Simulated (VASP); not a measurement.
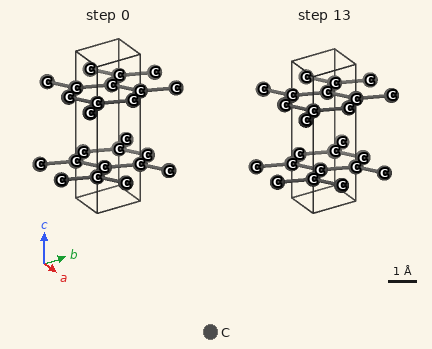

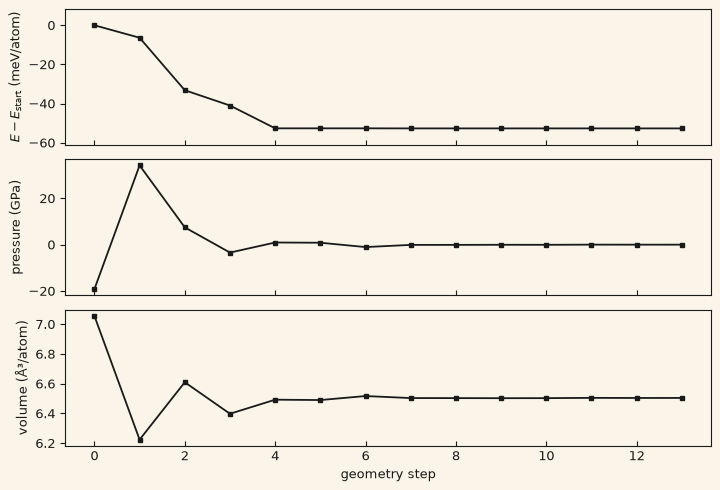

First and last geometry of a relaxation of solid C (set up in P6_3/mmc), with the history of the run. Style: ball-and-stick. Shown: the cell of the calculation, slightly off an axis.

The run lets cell and atoms move.

The calculation used Kohn-Sham DFT of a periodic cell, PBE with D3(BJ), VASP PAW PBE potentials, recommended in VASP 6.6.1.

Input file:
```
PREC = Accurate
ENCUT = 250
EDIFF = 1E-7
ISMEAR = 0
SIGMA = 0.02
LREAL = F
LASPH = T
NELM = 100
ALGO = Normal
ISIF = 3
LWAVE = F
LCHARG = F
GGA = PE
IVDW = 12
IBRION = 2
NSW = 80
EDIFFG = -0.002
```

Command:
```bash
cat potpaw_PBE.64/C/POTCAR > POTCAR
mpirun -np 1 vasp_std > vasp.out
```

**Did the run converge, and what did it change?**

It converged. The energy falls by 52.7 meV per atom in 13 geometry steps. All forces vanish by symmetry, so only the cell relaxes. The pressure goes from −19.21 to 0.01 GPa. No atom moves by more than 0.005 Å relative to the cell. Cell: a = b 2.417 → 2.404 Å (−0.5 %), c 5.579 → 5.197 Å (−6.8 %). Volume −7.8 %. Among the contacts that change: C–C 1.395 → 1.388 Å. The space group stays P6_3/mmc (No. 194). It ran on 1 thread of AMD EPYC 9R45 96-Core Processor (Zen 5), with other jobs on the host.

Time and hardware: the PBE+D3(BJ) cell relaxation behind this (4 atoms in its input) needed 33 s of wall time on one MPI rank of AMD EPYC 9R45 (Zen 5). The machine was shared with other jobs, which can slow a run.

Refining the calculation:

A setting needs another look in the VASP run above. ENCUT = 250 eV lies below the default cutoff (ENMAX) of the C potential. An incomplete basis shows most in the stress, where it acts as a false pressure (Pulay stress), and so also in a relaxed cell. The usual choice for stresses is about 1.3 times the largest ENMAX.

So the calculation was run again with this line in the INCAR, and nothing else changed:

```
ENCUT = 520
```

|  | first run | second run |
| --- | --- | --- |
| relaxed volume per atom (Å³) | 6.50 | 8.51 |
| relaxed length of the first cell vector (Å) | 2.404 | 2.466 |
| relaxed length of the third cell vector (Å) | 5.197 | 6.467 |

With the change the relaxed volume per atom grows by 2.01 Å³ (31 %). As far as this setting goes, the second run's values are the better ones. But the second run ends far from its input cell, whose plane waves it kept, so it should be relaxed again from there. The other settings and the input cell are as before, and weren't tested.

Both runs used VASP 6.6.1, the later one in a build with local bug fixes that don't change this comparison. The second took 86 s on one core of an Intel Xeon 6975P-C, on a shared host.
